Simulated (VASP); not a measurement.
## Geometry relaxation, with input and output: Ni (part 3 of 3)

Continued. System: Ni (Fm-3m, 1 atom in the cell). Method: Kohn-Sham DFT of a periodic cell, PBE, VASP PAW PBE potentials, recommended, spin-polarised (VASP 6.6.1); cutoff 200 eV, 20×20×20 k-mesh, Gaussian smearing of 0.1 eV, collinear spins. The structure derives from an entry of the Crystallography Open Database.

Geometry of the input (Å; fractional positions):
```
0.0000  1.7619  1.7619
1.7619  0.0000  1.7619
1.7619  1.7619  0.0000
Ni 0.0000  0.0000  0.0000
```

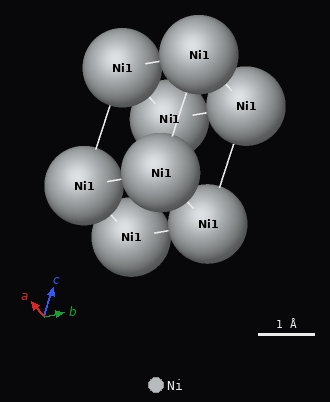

The geometry at step 4, counting from 0 (spheres-only view of the cell of the calculation, seen at an oblique angle; atoms are numbered from 1 in the order of the input).

**Parts of OUTCAR, continued**
```
  FORCE on cell =-STRESS in cart. coord.  units (eV):
  Direction    XX          YY          ZZ          XY          YZ          ZX
  --------------------------------------------------------------------------------------
  -------------------------------------------------------------------------------------
  Total       -1.9680176     -1.9680176     -1.9680176      0.0000000     -0.0000000     -0.0000000
  in kB     -327.9919634   -327.9919634   -327.9919634      0.0000000     -0.0000000     -0.0000000
  external PRESSURE =    -327.9919634 kB  Pullay stress =       0.0000000 kB

 VOLUME and BASIS-vectors are now :
 -----------------------------------------------------------------------------
  energy-cutoff  :      200.00
  volume of cell :        9.61
      direct lattice vectors                 reciprocal lattice vectors
     0.000000000  1.687648987  1.687648987    -0.296270139  0.296270139  0.296270139
     1.687648987 -0.000000000  1.687648987     0.296270139 -0.296270139  0.296270139
     1.687648987  1.687648987 -0.000000000     0.296270139  0.296270139 -0.296270139

 POSITION                                       TOTAL-FORCE (eV/Angst)
 -----------------------------------------------------------------------------------
      1.68765     -0.00000      1.68765        -0.000000      0.000000     -0.000000
 -----------------------------------------------------------------------------------
    total drift:                                0.000000      0.000000      0.000000

  FREE ENERGIE OF THE ION-ELECTRON SYSTEM (eV)
  ---------------------------------------------------
  free  energy   TOTEN  =        -5.5975297656 eV

  energy  without entropy=       -5.5816586100  energy(sigma->0) =       -5.58959419

--------------------------------------- Ionic step        5  -------------------------------------------

 number of electron      10.0000087 magnetization       0.0000232

 number of electron      10.0000087 magnetization      -0.0000065

------------------------ aborting loop because EDIFF is reached ----------------------------------------

  FORCE on cell =-STRESS in cart. coord.  units (eV):
  Direction    XX          YY          ZZ          XY          YZ          ZX
  --------------------------------------------------------------------------------------
  -------------------------------------------------------------------------------------
  Total       -0.1421102     -0.1421102     -0.1421102     -0.0000000      0.0000000      0.0000000
  in kB      -24.7401752    -24.7401752    -24.7401752     -0.0000000      0.0000000      0.0000000
  external PRESSURE =     -24.7401752 kB  Pullay stress =       0.0000000 kB

 VOLUME and BASIS-vectors are now :
 -----------------------------------------------------------------------------
  energy-cutoff  :      200.00
  volume of cell :        9.20
      direct lattice vectors                 reciprocal lattice vectors
     0.000000000  1.663289001  1.663289001    -0.300609214  0.300609214  0.300609214
     1.663289001 -0.000000000  1.663289001     0.300609214 -0.300609214  0.300609214
     1.663289001  1.663289001 -0.000000000     0.300609214  0.300609214 -0.300609214

 POSITION                                       TOTAL-FORCE (eV/Angst)
 -----------------------------------------------------------------------------------
      0.00000      0.00000      0.00000         0.000000      0.000000     -0.000000
 -----------------------------------------------------------------------------------
    total drift:                               -0.000000      0.000000     -0.000000

  FREE ENERGIE OF THE ION-ELECTRON SYSTEM (eV)
  ---------------------------------------------------
  free  energy   TOTEN  =        -5.6432374755 eV

  energy  without entropy=       -5.6280827949  energy(sigma->0) =       -5.63566014

--------------------------------------- Ionic step        6  -------------------------------------------

 number of electron      10.0000088 magnetization      -0.0000312

------------------------ aborting loop because EDIFF is reached ----------------------------------------

  FORCE on cell =-STRESS in cart. coord.  units (eV):
  Direction    XX          YY          ZZ          XY          YZ          ZX
  --------------------------------------------------------------------------------------
  -------------------------------------------------------------------------------------
  Total        0.0036640      0.0036640      0.0036640     -0.0000000     -0.0000000     -0.0000000
  in kB        0.6401391      0.6401391      0.6401391     -0.0000000     -0.0000000     -0.0000000
  external PRESSURE =       0.6401391 kB  Pullay stress =       0.0000000 kB

 VOLUME and BASIS-vectors are now :
 -----------------------------------------------------------------------------
  energy-cutoff  :      200.00
  volume of cell :        9.17
      direct lattice vectors                 reciprocal lattice vectors
     0.000000000  1.661316078  1.661316078    -0.300966208  0.300966208  0.300966208
     1.661316078 -0.000000000  1.661316078     0.300966208 -0.300966208  0.300966208
     1.661316078  1.661316078 -0.000000000     0.300966208  0.300966208 -0.300966208

 POSITION                                       TOTAL-FORCE (eV/Angst)
 -----------------------------------------------------------------------------------
      1.66132     -0.00000      1.66132         0.000000     -0.000000      0.000000
 -----------------------------------------------------------------------------------
    total drift:                                0.000000     -0.000000      0.000000

  FREE ENERGIE OF THE ION-ELECTRON SYSTEM (eV)
  ---------------------------------------------------
  free  energy   TOTEN  =        -5.6434881269 eV

  energy  without entropy=       -5.6283947463  energy(sigma->0) =       -5.63594144

--------------------------------------- Ionic step        7  -------------------------------------------

 number of electron      10.0000088 magnetization       0.0003466

------------------------ aborting loop because EDIFF is reached ----------------------------------------

  FORCE on cell =-STRESS in cart. coord.  units (eV):
  Direction    XX          YY          ZZ          XY          YZ          ZX
  --------------------------------------------------------------------------------------
  -------------------------------------------------------------------------------------
  Total       -0.0131825     -0.0131825     -0.0131825      0.0000000      0.0000000      0.0000000
  in kB       -2.3021415     -2.3021415     -2.3021415      0.0000000      0.0000000      0.0000000
  external PRESSURE =      -2.3021415 kB  Pullay stress =       0.0000000 kB

 VOLUME and BASIS-vectors are now :
 -----------------------------------------------------------------------------
  energy-cutoff  :      200.00
  volume of cell :        9.17
      direct lattice vectors                 reciprocal lattice vectors
    -0.000000000  1.661559454  1.661559454    -0.300922124  0.300922124  0.300922124
     1.661559454 -0.000000000  1.661559454     0.300922124 -0.300922124  0.300922124
     1.661559454  1.661559454 -0.000000000     0.300922124  0.300922124 -0.300922124

 POSITION                                       TOTAL-FORCE (eV/Angst)
 -----------------------------------------------------------------------------------
     -0.00000      1.66156      1.66156         0.000000     -0.000000     -0.000000
 -----------------------------------------------------------------------------------
    total drift:                               -0.000000     -0.000000      0.000000

  FREE ENERGIE OF THE ION-ELECTRON SYSTEM (eV)
  ---------------------------------------------------
  free  energy   TOTEN  =        -5.6434850697 eV

  energy  without entropy=       -5.6283841466  energy(sigma->0) =       -5.63593461

--------------------------------------- Ionic step        8  -------------------------------------------

 number of electron      10.0000088 magnetization       0.0002151

 Free energy of the ion-electron system (eV)
  ---------------------------------------------------
  ext. energy  EPLUGINS =         0.00000000
  ---------------------------------------------------
  free energy    TOTEN  =        -5.64348815 eV

  energy without entropy =       -5.62839375  energy(sigma->0) =       -5.63594095

 E-fermi :  11.7038     XC(G=0): -14.2840

 val. band max:       11.6963555625   @ k =   0.4500   0.1500   0.0000
 cond. band min:      11.7041409595   @ k =   0.5000   0.1500   0.0000
 fundamental gap:      0.0077853970
 Fermi energy:        11.7037714731

 spin component 1

 k-point     1 :       0.0000    0.0000    0.0000
  band No.  band energies     occupation
      1       1.7424      1.00000
      2       9.3501      1.00000
      3       9.3501      1.00000
      4       9.3502      1.00000
      5      10.7411      1.00000
      6      10.7411      1.00000
      7      37.2057      0.00000
      8      42.4422      0.00000
      9      42.4424      0.00000

 k-point     2 :       0.0500    0.0000    0.0000
  band No.  band energies     occupation
      1       1.8540      1.00000
      2       9.3166      1.00000
      3       9.3800      1.00000
      4       9.3800      1.00000
      5      10.7289      1.00000
      6      10.7289      1.00000
      7      37.0463      0.00000
      8      41.0367      0.00000
      9      42.3085      0.00000

 k-point     3 :       0.1000    0.0000    0.0000
  band No.  band energies     occupation
      1       2.1843      1.00000
      2       9.2244      1.00000
      3       9.4601      1.00000
      4       9.4601      1.00000
      5      10.7382      1.00000
      6      10.7382      1.00000
      7      36.1084      0.00000
      8      39.2154      0.00000
      9      42.0109      0.00000

 k-point     4 :       0.1500    0.0000    0.0000
  band No.  band energies     occupation
      1       2.7177      1.00000
      2       9.0975      1.00000
      3       9.5592      1.00000
      4       9.5592      1.00000
      5      10.7212      1.00000
      6      10.7212      1.00000
      7      33.8816      0.00000
      8      38.4648      0.00000
      9      41.6251      0.00000

 k-point     5 :       0.2000    0.0000    0.0000
  band No.  band energies     occupation
      1       3.4235      1.00000
      2       8.9378      1.00000
      3       9.6222      1.00000
      4       9.6222      1.00000
      5      10.7604      1.00000
      6      10.7604      1.00000
      7      31.1563      0.00000
      8      38.0275      0.00000
      9      41.2395      0.00000

 [... the levels of 18 k-points are left out ...]

 k-point    24 :      -0.3500    0.0500    0.0000
  band No.  band energies     occupation
      1       5.9542      1.00000
      2       9.3684      1.00000
      3       9.4414      1.00000
      4       9.5001      1.00000
      5      11.2358      1.00000
      6      11.6642      0.71200
      7      22.8236      0.00000
      8      35.5985      0.00000
      9      38.7845      0.00000

 [... further k-points ...]

 spin component 2

 k-point     1 :       0.0000    0.0000    0.0000
  band No.  band energies     occupation
      1       1.7424      1.00000
      2       9.3504      1.00000
      3       9.3504      1.00000
      4       9.3504      1.00000
      5      10.7412      1.00000
      6      10.7412      1.00000
      7      37.2057      0.00000
      8      42.4423      0.00000
      9      42.4423      0.00000

 k-point     2 :       0.0500    0.0000    0.0000
  band No.  band energies     occupation
      1       1.8540      1.00000
      2       9.3169      1.00000
      3       9.3802      1.00000
      4       9.3803      1.00000
      5      10.7291      1.00000
      6      10.7291      1.00000
      7      37.0463      0.00000
      8      41.0367      0.00000
      9      42.3086      0.00000

 k-point     3 :       0.1000    0.0000    0.0000
  band No.  band energies     occupation
      1       2.1843      1.00000
      2       9.2246      1.00000
      3       9.4603      1.00000
      4       9.4603      1.00000
      5      10.7383      1.00000
      6      10.7383      1.00000
      7      36.1083      0.00000
      8      39.2154      0.00000
      9      42.0110      0.00000

 k-point     4 :       0.1500    0.0000    0.0000
  band No.  band energies     occupation
      1       2.7177      1.00000
      2       9.0977      1.00000
      3       9.5594      1.00000
      4       9.5595      1.00000
      5      10.7214      1.00000
      6      10.7214      1.00000
      7      33.8816      0.00000
      8      38.4648      0.00000
      9      41.6252      0.00000

 k-point     5 :       0.2000    0.0000    0.0000
  band No.  band energies     occupation
      1       3.4235      1.00000
      2       8.9380      1.00000
      3       9.6225      1.00000
      4       9.6225      1.00000
      5      10.7606      1.00000
      6      10.7606      1.00000
      7      31.1563      0.00000
      8      38.0274      0.00000
      9      41.2395      0.00000

 [... the levels of 18 k-points are left out ...]

 k-point    24 :      -0.3500    0.0500    0.0000
  band No.  band energies     occupation
      1       5.9543      1.00000
      2       9.3686      1.00000
      3       9.4416      1.00000
      4       9.5002      1.00000
      5      11.2360      1.00000
      6      11.6644      0.71096
      7      22.8236      0.00000
      8      35.5984      0.00000
      9      38.7845      0.00000

 [... further k-points ...]

------------------------ aborting loop because EDIFF is reached ----------------------------------------

  FORCE on cell =-STRESS in cart. coord.  units (eV):
  Direction    XX          YY          ZZ          XY          YZ          ZX
  --------------------------------------------------------------------------------------
  -------------------------------------------------------------------------------------
  Total        0.0004098      0.0004098      0.0004098     -0.0000000     -0.0000000     -0.0000000
  in kB        0.0715903      0.0715903      0.0715903     -0.0000000     -0.0000000     -0.0000000
  external PRESSURE =       0.0715903 kB  Pullay stress =       0.0000000 kB

 VOLUME and BASIS-vectors are now :
 -----------------------------------------------------------------------------
  energy-cutoff  :      200.00
  volume of cell :        9.17
      direct lattice vectors                 reciprocal lattice vectors
    -0.000000000  1.661347562  1.661347562    -0.300960504  0.300960504  0.300960504
     1.661347562 -0.000000000  1.661347562     0.300960504 -0.300960504  0.300960504
     1.661347562  1.661347562 -0.000000000     0.300960504  0.300960504 -0.300960504

 POSITION                                       TOTAL-FORCE (eV/Angst)
 -----------------------------------------------------------------------------------
      1.66135     -0.00000      1.66135        -0.000000     -0.000000     -0.000000
 -----------------------------------------------------------------------------------
    total drift:                                0.000000     -0.000000      0.000000

  FREE ENERGIE OF THE ION-ELECTRON SYSTEM (eV)
  ---------------------------------------------------
  free  energy   TOTEN  =        -5.6434881496 eV

  energy  without entropy=       -5.6283937492  energy(sigma->0) =       -5.63594095

 reached required accuracy - stopping structural energy minimisation

 total charge

# of ion       s       p       d       tot
------------------------------------------
    1        0.573   0.663   8.507   9.743

 magnetization (x)

# of ion       s       p       d       tot
------------------------------------------
    1       -0.000  -0.000   0.000   0.000
```

**CONTCAR**
```
Ni
   1.00000000000000
    -0.0000000000000000    1.6613475617490172    1.6613475617490172
     1.6613475617490172   -0.0000000000000000    1.6613475617490172
     1.6613475617490172    1.6613475617490172   -0.0000000000000000
  Ni
     1
Direct
     0.0000000000000000    1.0000000000000000    0.0000000000000000

  0.00000000E+00  0.00000000E+00  0.00000000E+00
```

**Trajectory as extended XYZ (Å, eV, eV/Å), 8 frames, from step=0 to step=7**
```
1
Lattice="0.0000 1.7619 1.7619 1.7619 0.0000 1.7619 1.7619 1.7619 0.0000" Properties=species:S:1:pos:R:3:forces:R:3 step=0 energy=-4.99484
Ni    0.0000    0.0000    0.0000    0.0000   0.0000   0.0000
1
Lattice="0.0000 1.0629 1.0629 1.0629 -0.0000 1.0629 1.0629 1.0629 -0.0000" Properties=species:S:1:pos:R:3:forces:R:3 step=1 energy=50.49066
Ni    1.0629    0.0000    1.0629    0.0000   0.0000   0.0000
1
Lattice="0.0000 1.7152 1.7152 1.7152 -0.0000 1.7152 1.7152 1.7152 -0.0000" Properties=species:S:1:pos:R:3:forces:R:3 step=2 energy=-5.45006
Ni    1.7152    3.4303    1.7152    0.0000   0.0000   0.0000
1
Lattice="0.0000 1.6876 1.6876 1.6876 -0.0000 1.6876 1.6876 1.6876 -0.0000" Properties=species:S:1:pos:R:3:forces:R:3 step=3 energy=-5.59753
Ni    1.6876    0.0000    1.6876    0.0000   0.0000   0.0000
1
Lattice="0.0000 1.6633 1.6633 1.6633 -0.0000 1.6633 1.6633 1.6633 -0.0000" Properties=species:S:1:pos:R:3:forces:R:3 step=4 energy=-5.64324
Ni    0.0000    0.0000    0.0000    0.0000   0.0000   0.0000
1
Lattice="0.0000 1.6613 1.6613 1.6613 -0.0000 1.6613 1.6613 1.6613 -0.0000" Properties=species:S:1:pos:R:3:forces:R:3 step=5 energy=-5.64349
Ni    1.6613    0.0000    1.6613    0.0000   0.0000   0.0000
1
Lattice="-0.0000 1.6616 1.6616 1.6616 -0.0000 1.6616 1.6616 1.6616 -0.0000" Properties=species:S:1:pos:R:3:forces:R:3 step=6 energy=-5.64349
Ni    0.0000    1.6616    1.6616    0.0000   0.0000   0.0000
1
Lattice="-0.0000 1.6613 1.6613 1.6613 -0.0000 1.6613 1.6613 1.6613 -0.0000" Properties=species:S:1:pos:R:3:forces:R:3 step=7 energy=-5.64349
Ni    1.6613    0.0000    1.6613    0.0000   0.0000   0.0000
```

Cost: the PBE cell relaxation behind this took 33 s on one MPI rank of Intel Xeon 6975P-C (Granite Rapids). Command: `mpirun -np 1 vasp_std > vasp.out`. The host was shared with other jobs.

Checking the settings:

There is a fault in the input of the VASP run above. ENCUT = 200 eV lies below the default cutoff (ENMAX) of the Ni potential. An incomplete basis shows most in the stress, where it acts as a false pressure (Pulay stress), and so also in a relaxed cell. The usual choice for stresses is about 1.3 times the largest ENMAX.

The run was repeated with this line in the INCAR, all else as before:

```
ENCUT = 360
```

|  | first run | second run |
| --- | --- | --- |
| relaxed volume per atom (Å³) | 9.17 | 10.85 |
| relaxed length of the first cell vector (Å) | 2.350 | 2.485 |
| size of the cell's net moment (μB) | 0.00 | 0.63 |

With the change the relaxed volume per atom grows by 1.68 Å³ (18 %) and the net moment rises by 0.63 μB. The two runs also end with different moments, so these changes may include one of magnetic state.

Both runs used VASP 6.6.1, the later one in a build with local bug fixes that don't change this comparison. The second took 30 s on one core of an Intel Xeon 6975P-C, on a shared host.
